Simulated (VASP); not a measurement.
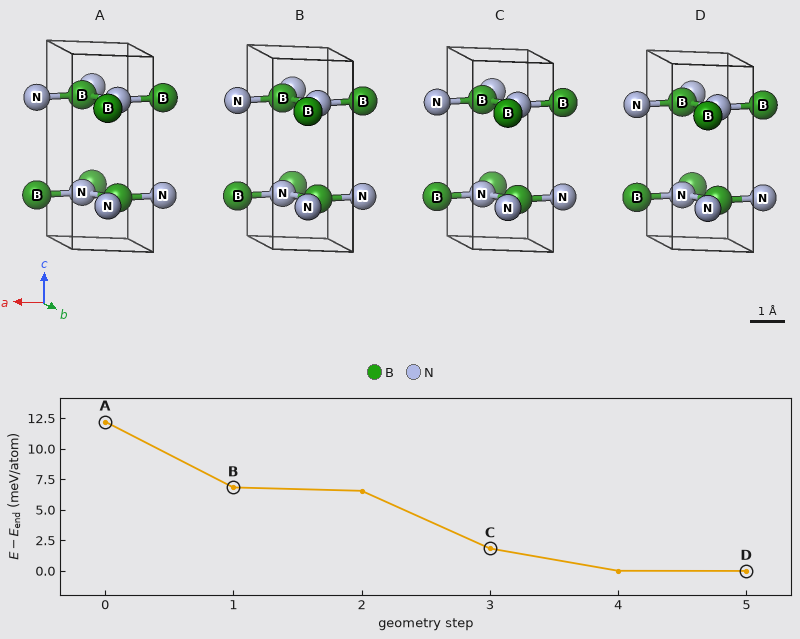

Frames of a relaxation of solid BN (set up in P6_3/mmc), marked on the history of the run. A ball-and-stick model of the cell of the calculation, seen from a free direction.

The run lets cell and atoms move.

The calculation used VASP, Kohn-Sham DFT of a periodic cell, LDA, VASP PAW LDA potentials, recommended.

The input:
```
  PREC = Accurate
  ENCUT = 350
  EDIFF = 1E-7
  ISMEAR = 0
  SIGMA = 0.02
  LREAL = False
  LASPH = True
  NELM = 60
  ALGO = Fast
  ISIF = 3
  LWAVE = False
  LCHARG = False
  GGA = CA
  IBRION = 2
  NSW = 80
  EDIFFG = -0.002
```

Command:
```bash
cat potpaw_LDA.64/B/POTCAR potpaw_LDA.64/N/POTCAR > POTCAR
mpirun -np 1 vasp_std > vasp.out
```

### Describe the path.

Over 5 geometry steps the energy falls by 12.2 meV per atom. All forces vanish by symmetry, so only the cell relaxes. Pressure: −5.64 GPa at the start and 0.01 GPa at the end. No atom moves by more than 0.005 Å relative to the cell. The volume changes by −5.3 %, with a = b 2.475 → 2.472 Å (−0.1 %), c 5.932 → 5.632 Å (−5.1 %). The space group stays P6_3/mmc (No. 194). It ran on 1 thread of Intel(R) Xeon(R) 6975P-C (Granite Rapids), on a shared host. From step 0 to 1: volume −4.0 %, energy −5.4 meV per atom. From step 1 to 3: volume −0.3 %, energy −5.0 meV per atom. From step 3 to 5: volume −1.1 %, energy −1.8 meV per atom.

The LDA cell relaxation behind this (4 atoms in its input) took 11 s of wall time on one MPI rank of Intel Xeon 6975P-C (Granite Rapids). The machine was shared, so the time is rough.

Follow-up:

A setting needs another look in the VASP run above. ENCUT = 350 eV lies below the default cutoff (ENMAX) of the N potential. An incomplete basis shows most in the stress, where it acts as a false pressure (Pulay stress), and so also in a relaxed cell. The usual choice for stresses is about 1.3 times the largest ENMAX.

So the calculation was run again with this line in the INCAR, and nothing else changed:

```
ENCUT = 520
```

|  | first run | second run |
| --- | --- | --- |
| relaxed volume per atom (Å³) | 7.45 | 8.52 |
| relaxed length of the first cell vector (Å) | 2.472 | 2.491 |
| relaxed length of the third cell vector (Å) | 5.632 | 6.345 |
| gap on the k mesh (eV) | 4.02 | 4.19 |

With the change the relaxed volume per atom grows by 1.07 Å³ (14 %) and the gap rises by 0.17 eV. As far as this setting goes, the second run's values are the better ones. But the second run ends far from its input cell, whose plane waves it kept, so it should be relaxed again from there. The other settings and the input cell are as before, and weren't tested.

Both runs used VASP 6.6.1, the later one in a build with local bug fixes that don't change this comparison. The second took 29 s on one core of an Intel Xeon 6975P-C, on a shared host.
